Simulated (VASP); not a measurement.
# SbW2: geometry relaxation (part 2 of 2)

Continued. System: SbW2 (Fm-3m, 3 atoms in the cell). Method: Kohn-Sham DFT of a periodic cell, vdW-DF-cx, VASP PAW PBE potentials, recommended, no spin polarisation (VASP 6.6.1); cutoff 600 eV, 7×7×7 k-mesh, fermi-dirac of 0.05 eV. The structure was built on a prototype by a generator; it need not be a known phase. It belongs to a series of runs on one base structure; here: xc = vdW-DF-cx.

Geometry of the input (Å; fractional positions):
```
0.0000  3.1330  3.1330
3.1330  0.0000  3.1330
3.1330  3.1330  0.0000
Sb 0.5000  0.5000  0.5000
W  0.2500  0.2500  0.2500
W  0.7500  0.7500  0.7500
```

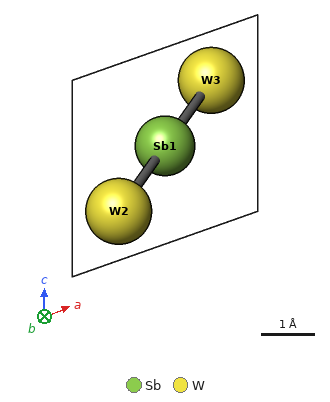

*The geometry at step 1, counting from 0 (ball-and-stick view of the cell of the calculation, along the b axis; atoms are numbered from 1 in the order of the input).*

Parts of OUTCAR, continued:
```
 -----------------------------------------------------------------------------
  energy-cutoff  :      600.00
  volume of cell :       61.51
      direct lattice vectors                 reciprocal lattice vectors
     0.000000000  3.133010000  3.133010000    -0.159590937  0.159590937  0.159590937
     3.133010000  0.000000000  3.133010000     0.159590937 -0.159590937  0.159590937
     3.133010000  3.133010000  0.000000000     0.159590937  0.159590937 -0.159590937

 POSITION                                       TOTAL-FORCE (eV/Angst)
 -----------------------------------------------------------------------------------
      3.13301      3.13301      3.13301        -0.000000     -0.000000     -0.000000
      1.56651      1.56651      1.56651        -0.000000     -0.000000     -0.000000
      4.69951      4.69951      4.69951         0.000000      0.000000      0.000000
 -----------------------------------------------------------------------------------
    total drift:                                0.000000      0.000000      0.000000

  FREE ENERGIE OF THE ION-ELECTRON SYSTEM (eV)
  ---------------------------------------------------
  free  energy   TOTEN  =       -18.5118301722 eV

  energy  without entropy=      -18.4763047924  energy(sigma->0) =      -18.49406748

Total vdW correction in eV:      4.6230468

--------------------------------------- Ionic step        2  -------------------------------------------

 number of electron      33.0000003 magnetization

 E-fermi :  10.1758     XC(G=0): -12.2131

 val. band max:       10.1442455950   @ k =  -0.4286   0.1429   0.0000
 cond. band min:      10.1875821725   @ k =   0.2857   0.2857   0.0000
 fundamental gap:      0.0433365775
 Fermi energy:        10.1758010992

 k-point     1 :       0.0000    0.0000    0.0000
  band No.  band energies     occupation
      1     -63.7575      2.00000
      2     -63.7137      2.00000
      3     -28.1120      2.00000
      4     -28.1120      2.00000
      5     -28.1120      2.00000
      6     -27.8681      2.00000
      7     -27.8681      2.00000
      8     -27.8681      2.00000
      9      -2.5050      2.00000
     10       4.7456      2.00000
     11       4.7456      2.00000
     12       4.7456      2.00000
     13       6.8469      2.00000
     14       6.8469      2.00000
     15      11.2835      0.00000
     16      12.0577      0.00000
     17      12.0602      0.00000
     18      12.0651      0.00000
     19      14.6711      0.00000
     20      15.1167      0.00000

 k-point     2 :       0.1429    0.0000    0.0000
  band No.  band energies     occupation
      1     -63.7553      2.00000
      2     -63.7158      2.00000
      3     -28.1053      2.00000
      4     -28.1010      2.00000
      5     -28.1010      2.00000
      6     -27.8834      2.00000
      7     -27.8810      2.00000
      8     -27.8810      2.00000
      9      -2.2727      2.00000
     10       4.5329      2.00000
     11       4.8968      2.00000
     12       4.8968      2.00000
     13       7.0191      2.00000
     14       7.0191      2.00000
     15      11.3258      0.00000
     16      11.6689      0.00000
     17      11.6810      0.00000
     18      12.0022      0.00000
     19      12.8056      0.00000
     20      12.9881      0.00000

 k-point     3 :       0.2857    0.0000    0.0000
  band No.  band energies     occupation
      1     -63.7491      2.00000
      2     -63.7216      2.00000
      3     -28.0825      2.00000
      4     -28.0695      2.00000
      5     -28.0695      2.00000
      6     -27.9256      2.00000
      7     -27.9168      2.00000
      8     -27.9168      2.00000
      9      -1.6799      2.00000
     10       4.1206      2.00000
     11       5.2840      2.00000
     12       5.2840      2.00000
     13       7.5384      2.00000
     14       7.5384      2.00000
     15      10.0235      1.90920
     16      10.7491      0.00002
     17      10.7491      0.00002
     18      11.0539      0.00000
     19      11.2502      0.00000
     20      11.2504      0.00000

 k-point     4 :       0.4286    0.0000    0.0000
  band No.  band energies     occupation
      1     -63.7401      2.00000
      2     -63.7303      2.00000
      3     -28.0411      2.00000
      4     -28.0230      2.00000
      5     -28.0230      2.00000
      6     -27.9826      2.00000
      7     -27.9669      2.00000
      8     -27.9668      2.00000
      9      -1.0986      2.00000
     10       3.7905      2.00000
     11       5.6696      2.00000
     12       5.6696      2.00000
     13       8.3357      2.00000
     14       8.3357      2.00000
     15       9.2194      2.00000
     16       9.6116      1.99997
     17       9.9438      1.98085
     18       9.9438      1.98085
     19       9.9600      1.97363
     20       9.9600      1.97363

 k-point     5 :       0.1429    0.1429    0.0000
  band No.  band energies     occupation
      1     -63.7547      2.00000
      2     -63.7163      2.00000
      3     -28.1219      2.00000
      4     -28.1219      2.00000
      5     -28.0560      2.00000
      6     -27.9344      2.00000
      7     -27.8610      2.00000
      8     -27.8610      2.00000
      9      -2.1976      2.00000
     10       4.2910      2.00000
     11       5.0551      2.00000
     12       5.0551      2.00000
     13       6.9458      2.00000
     14       7.1474      2.00000
     15      11.2476      0.00000
     16      11.2501      0.00000
     17      11.2956      0.00000
     18      12.1630      0.00000
     19      12.2073      0.00000
     20      14.3023      0.00000

 [... the levels of 14 k-points are left out ...]

 k-point    20 :      -0.2857    0.4286    0.1429
  band No.  band energies     occupation
      1     -63.7360      2.00000
      2     -63.7341      2.00000
      3     -28.1930      2.00000
      4     -28.1648      2.00000
      5     -28.0388      2.00000
      6     -27.9610      2.00000
      7     -27.8386      2.00000
      8     -27.8187      2.00000
      9      -0.5759      2.00000
     10       3.9882      2.00000
     11       4.5465      2.00000
     12       6.5157      2.00000
     13       7.2089      2.00000
     14       8.1117      2.00000
     15       8.2790      2.00000
     16       9.6919      1.99987
     17       9.9273      1.98621
     18      10.6074      0.00036
     19      10.8418      0.00000
     20      11.2054      0.00000

------------------------ aborting loop because EDIFF is reached ----------------------------------------

  FORCE on cell =-STRESS in cart. coord.  units (eV):
  Direction    XX          YY          ZZ          XY          YZ          ZX
  --------------------------------------------------------------------------------------
  -------------------------------------------------------------------------------------
  Total        3.8048079      3.8048079      3.8048079     -0.0000000     -0.0000000      0.0000000
  in kB      106.8702323    106.8702323    106.8702323     -0.0000000     -0.0000000      0.0000000
  external PRESSURE =     106.8702323 kB  Pullay stress =       0.0000000 kB

 VOLUME and BASIS-vectors are now :
 -----------------------------------------------------------------------------
  energy-cutoff  :      600.00
  volume of cell :       57.04
      direct lattice vectors                 reciprocal lattice vectors
    -0.000000000  3.055288250  3.055288250    -0.163650680  0.163650680  0.163650680
     3.055288250 -0.000000000  3.055288250     0.163650680 -0.163650680  0.163650680
     3.055288250  3.055288250 -0.000000000     0.163650680  0.163650680 -0.163650680

 POSITION                                       TOTAL-FORCE (eV/Angst)
 -----------------------------------------------------------------------------------
      3.05529      3.05529      3.05529        -0.000000     -0.000000     -0.000000
      1.52764      1.52764      1.52764         0.000000      0.000000      0.000000
      4.58293      4.58293      4.58293         0.000000     -0.000000     -0.000000
 -----------------------------------------------------------------------------------
    total drift:                                0.000000      0.000000      0.000000

  FREE ENERGIE OF THE ION-ELECTRON SYSTEM (eV)
  ---------------------------------------------------
  free  energy   TOTEN  =       -18.4304772612 eV

  energy  without entropy=      -18.3992376753  energy(sigma->0) =      -18.41485747

Total vdW correction in eV:      4.4528877

--------------------------------------- Ionic step        3  -------------------------------------------

 number of electron      32.9999998 magnetization

 Free energy of the ion-electron system (eV)
  ---------------------------------------------------
  ext. energy  EPLUGINS =         0.00000000
  ---------------------------------------------------
  free energy    TOTEN  =       -18.52957462 eV

  energy without entropy =      -18.49543082  energy(sigma->0) =      -18.51250272

 E-fermi :   9.4782     XC(G=0): -11.9440

 val. band max:        9.4534604970   @ k =  -0.4286   0.1429   0.0000
 cond. band min:       9.4867663038   @ k =   0.2857   0.2857   0.0000
 fundamental gap:      0.0333058068
 Fermi energy:         9.4782072957

 k-point     1 :       0.0000    0.0000    0.0000
  band No.  band energies     occupation
      1     -64.5493      2.00000
      2     -64.5157      2.00000
      3     -28.8528      2.00000
      4     -28.8528      2.00000
      5     -28.8528      2.00000
      6     -28.6501      2.00000
      7     -28.6501      2.00000
      8     -28.6501      2.00000
      9      -2.8780      2.00000
     10       4.3293      2.00000
     11       4.3293      2.00000
     12       4.3293      2.00000
     13       6.3698      2.00000
     14       6.3698      2.00000
     15      10.3555      0.00000
     16      11.1966      0.00000
     17      11.1988      0.00000
     18      11.1989      0.00000
     19      13.1172      0.00000
     20      13.1182      0.00000

 k-point     2 :       0.1429    0.0000    0.0000
  band No.  band energies     occupation
      1     -64.5476      2.00000
      2     -64.5173      2.00000
      3     -28.8467      2.00000
      4     -28.8436      2.00000
      5     -28.8436      2.00000
      6     -28.6625      2.00000
      7     -28.6607      2.00000
      8     -28.6607      2.00000
      9      -2.6636      2.00000
     10       4.0995      2.00000
     11       4.4663      2.00000
     12       4.4663      2.00000
     13       6.5308      2.00000
     14       6.5308      2.00000
     15      10.5206      0.00000
     16      10.8397      0.00000
     17      10.8415      0.00000
     18      11.0432      0.00000
     19      11.9343      0.00000
     20      12.0005      0.00000

 k-point     3 :       0.2857    0.0000    0.0000
  band No.  band energies     occupation
      1     -64.5429      2.00000
      2     -64.5218      2.00000
      3     -28.8267      2.00000
      4     -28.8172      2.00000
      5     -28.8172      2.00000
      6     -28.6968      2.00000
      7     -28.6903      2.00000
      8     -28.6903      2.00000
      9      -2.1173      2.00000
     10       3.6521      2.00000
     11       4.8150      2.00000
     12       4.8150      2.00000
     13       7.0171      2.00000
     14       7.0171      2.00000
     15       9.3230      1.91405
     16       9.9896      0.00007
     17       9.9896      0.00007
     18      10.2273      0.00000
     19      10.4805      0.00000
     20      10.4807      0.00000

 k-point     4 :       0.4286    0.0000    0.0000
  band No.  band energies     occupation
      1     -64.5360      2.00000
      2     -64.5284      2.00000
      3     -28.7915      2.00000
      4     -28.7782      2.00000
      5     -28.7782      2.00000
      6     -28.7434      2.00000
      7     -28.7318      2.00000
      8     -28.7318      2.00000
      9      -1.5832      2.00000
     10       3.2924      2.00000
     11       5.1577      2.00000
     12       5.1577      2.00000
     13       7.7617      2.00000
     14       7.7617      2.00000
     15       8.5865      2.00000
     16       8.8776      1.99999
     17       9.2530      1.97813
     18       9.2530      1.97812
     19       9.2854      1.95855
     20       9.2854      1.95855

 k-point     5 :       0.1429    0.1429    0.0000
  band No.  band energies     occupation
      1     -64.5472      2.00000
      2     -64.5177      2.00000
      3     -28.8606      2.00000
      4     -28.8606      2.00000
      5     -28.8064      2.00000
      6     -28.7040      2.00000
      7     -28.6445      2.00000
      8     -28.6445      2.00000
      9      -2.5939      2.00000
     10       3.8716      2.00000
     11       4.6096      2.00000
     12       4.6096      2.00000
     13       6.4653      2.00000
     14       6.6473      2.00000
     15      10.4574      0.00000
     16      10.4574      0.00000
     17      10.4732      0.00000
     18      11.2313      0.00000
     19      11.3108      0.00000
     20      13.3319      0.00000

 [... the levels of 14 k-points are left out ...]

 k-point    20 :      -0.2857    0.4286    0.1429
  band No.  band energies     occupation
      1     -64.5328      2.00000
      2     -64.5314      2.00000
      3     -28.9159      2.00000
      4     -28.8935      2.00000
      5     -28.7905      2.00000
      6     -28.7268      2.00000
      7     -28.6268      2.00000
      8     -28.6104      2.00000
      9      -1.0934      2.00000
     10       3.4910      2.00000
     11       4.0234      2.00000
     12       5.9245      2.00000
     13       6.7150      2.00000
     14       7.5459      2.00000
     15       7.6721      2.00000
     16       9.0343      1.99972
     17       9.2378      1.98381
     18       9.8794      0.00066
     19      10.0773      0.00001
     20      10.4384      0.00000

------------------------ aborting loop because EDIFF is reached ----------------------------------------

  FORCE on cell =-STRESS in cart. coord.  units (eV):
  Direction    XX          YY          ZZ          XY          YZ          ZX
  --------------------------------------------------------------------------------------
  -------------------------------------------------------------------------------------
  Total       -0.0436667     -0.0436667     -0.0436667      0.0000000      0.0000000      0.0000000
  in kB       -1.1630355     -1.1630355     -1.1630355      0.0000000      0.0000000      0.0000000
  external PRESSURE =      -1.1630355 kB  Pullay stress =       0.0000000 kB

 VOLUME and BASIS-vectors are now :
 -----------------------------------------------------------------------------
  energy-cutoff  :      600.00
  volume of cell :       60.15
      direct lattice vectors                 reciprocal lattice vectors
    -0.000000000  3.109897079  3.109897079    -0.160777025  0.160777025  0.160777025
     3.109897079 -0.000000000  3.109897079     0.160777025 -0.160777025  0.160777025
     3.109897079  3.109897079 -0.000000000     0.160777025  0.160777025 -0.160777025

 POSITION                                       TOTAL-FORCE (eV/Angst)
 -----------------------------------------------------------------------------------
      3.10990      3.10990      3.10990        -0.000000      0.000000     -0.000000
      1.55495      1.55495      1.55495         0.000000      0.000000      0.000000
      4.66485      4.66485      4.66485        -0.000000     -0.000000     -0.000000
 -----------------------------------------------------------------------------------
    total drift:                                0.000000      0.000000      0.000000

  FREE ENERGIE OF THE ION-ELECTRON SYSTEM (eV)
  ---------------------------------------------------
  free  energy   TOTEN  =       -18.5295746201 eV

  energy  without entropy=      -18.4954308152  energy(sigma->0) =      -18.51250272

Total vdW correction in eV:      4.5728468

 reached required accuracy - stopping structural energy minimisation
```

CONTCAR:
```
SbW2
   1.00000000000000
    -0.0000000000000000    3.1098970794398944    3.1098970794398944
     3.1098970794398944   -0.0000000000000000    3.1098970794398944
     3.1098970794398944    3.1098970794398944   -0.0000000000000000
  Sb              W
     1     2
Direct
     0.5000000000000000    0.5000000000000000    0.5000000000000000
     0.2500000000000000    0.2500000000000000    0.2500000000000000
     0.7500000000000000    0.7500000000000000    0.7500000000000000

  0.00000000E+00  0.00000000E+00  0.00000000E+00
  0.00000000E+00  0.00000000E+00  0.00000000E+00
  0.00000000E+00  0.00000000E+00  0.00000000E+00
```

Trajectory as extended XYZ (Å, eV, eV/Å), 3 frames, from step=0 to step=2:
```
3
Lattice="0.0000 3.1330 3.1330 3.1330 0.0000 3.1330 3.1330 3.1330 0.0000" Properties=species:S:1:pos:R:3:forces:R:3 step=0 energy=-18.51183
Sb    3.1330    3.1330    3.1330    0.0000   0.0000   0.0000
W     1.5665    1.5665    1.5665    0.0000   0.0000   0.0000
W     4.6995    4.6995    4.6995    0.0000   0.0000   0.0000
3
Lattice="-0.0000 3.0553 3.0553 3.0553 -0.0000 3.0553 3.0553 3.0553 -0.0000" Properties=species:S:1:pos:R:3:forces:R:3 step=1 energy=-18.43048
Sb    3.0553    3.0553    3.0553    0.0000   0.0000   0.0000
W     1.5276    1.5276    1.5276    0.0000   0.0000   0.0000
W     4.5829    4.5829    4.5829    0.0000   0.0000   0.0000
3
Lattice="-0.0000 3.1099 3.1099 3.1099 -0.0000 3.1099 3.1099 3.1099 -0.0000" Properties=species:S:1:pos:R:3:forces:R:3 step=2 energy=-18.52957
Sb    3.1099    3.1099    3.1099    0.0000   0.0000   0.0000
W     1.5549    1.5549    1.5549    0.0000   0.0000   0.0000
W     4.6648    4.6648    4.6648    0.0000   0.0000   0.0000
```

Summary:

- outcome: converged
- space group (tolerance 0.01 Å): Fm-3m (225)
- electrons treated: 33
- free energy: −18.5296 eV
- Fermi energy: 9.478 eV
- gap on the k-point mesh: none (metallic)
- pressure: −0.12 GPa
- final volume: 60.15 Å³
- largest force (length of the vector) at the end: under 0.001 eV/Å
- final cell: a = 4.398 Å, b = 4.398 Å, c = 4.398 Å, α = 60.00°, β = 60.00°, γ = 60.00°
- hardware: 1 thread of Intel Xeon (Granite Rapids), 64 GiB of memory available, shared host
- wall time: 3.4 min
- peak memory: 0.48 GiB

Remarks:

Spin–orbit coupling is left out, which matters for W.

Refining the calculation:

There is a warning in the output of the VASP run above:

```
Your highest band is occupied at some k-points! Unless you are
performing a calculation for an insulator or semiconductor, without
unoccupied bands, you have included TOO FEW BANDS!! Please increase
the parameter NBANDS in file INCAR to ensure that the highest band
is unoccupied at all k-points. It is always recommended to include
a few unoccupied bands to accelerate the convergence of
molecular-dynamics runs (even for insulators or semiconductors),
since the presence of unoccupied bands improves wavefunction
prediction and helps to suppress 'band-crossings'.
```

With 20 bands the highest one wasn't always empty. A run without an empty band can't tell whether further states should be occupied, and if they should, its results are off.

The run was repeated with this line in the INCAR, and nothing else changed:

```
NBANDS = 28
```

The warning no longer appears.

|  | first run | second run |
| --- | --- | --- |
| energy per atom, σ → 0 (eV) | -6.1708 | -6.1708 |
| relaxed volume per atom (Å³) | 20.05 | 20.05 |
| relaxed length of the first cell vector (Å) | 4.398 | 4.398 |

Here the values hardly move, which could only be known by checking.

Both runs used VASP 6.6.1, the later one in a build with local bug fixes. The second took 11 min on one core of an Intel Xeon 6975P-C, on a shared host.

Launch command:

```sh
cat potpaw_PBE.64/Sb/POTCAR potpaw_PBE.64/W_sv/POTCAR > POTCAR
mpirun -np 1 vasp_std > vasp.out
```
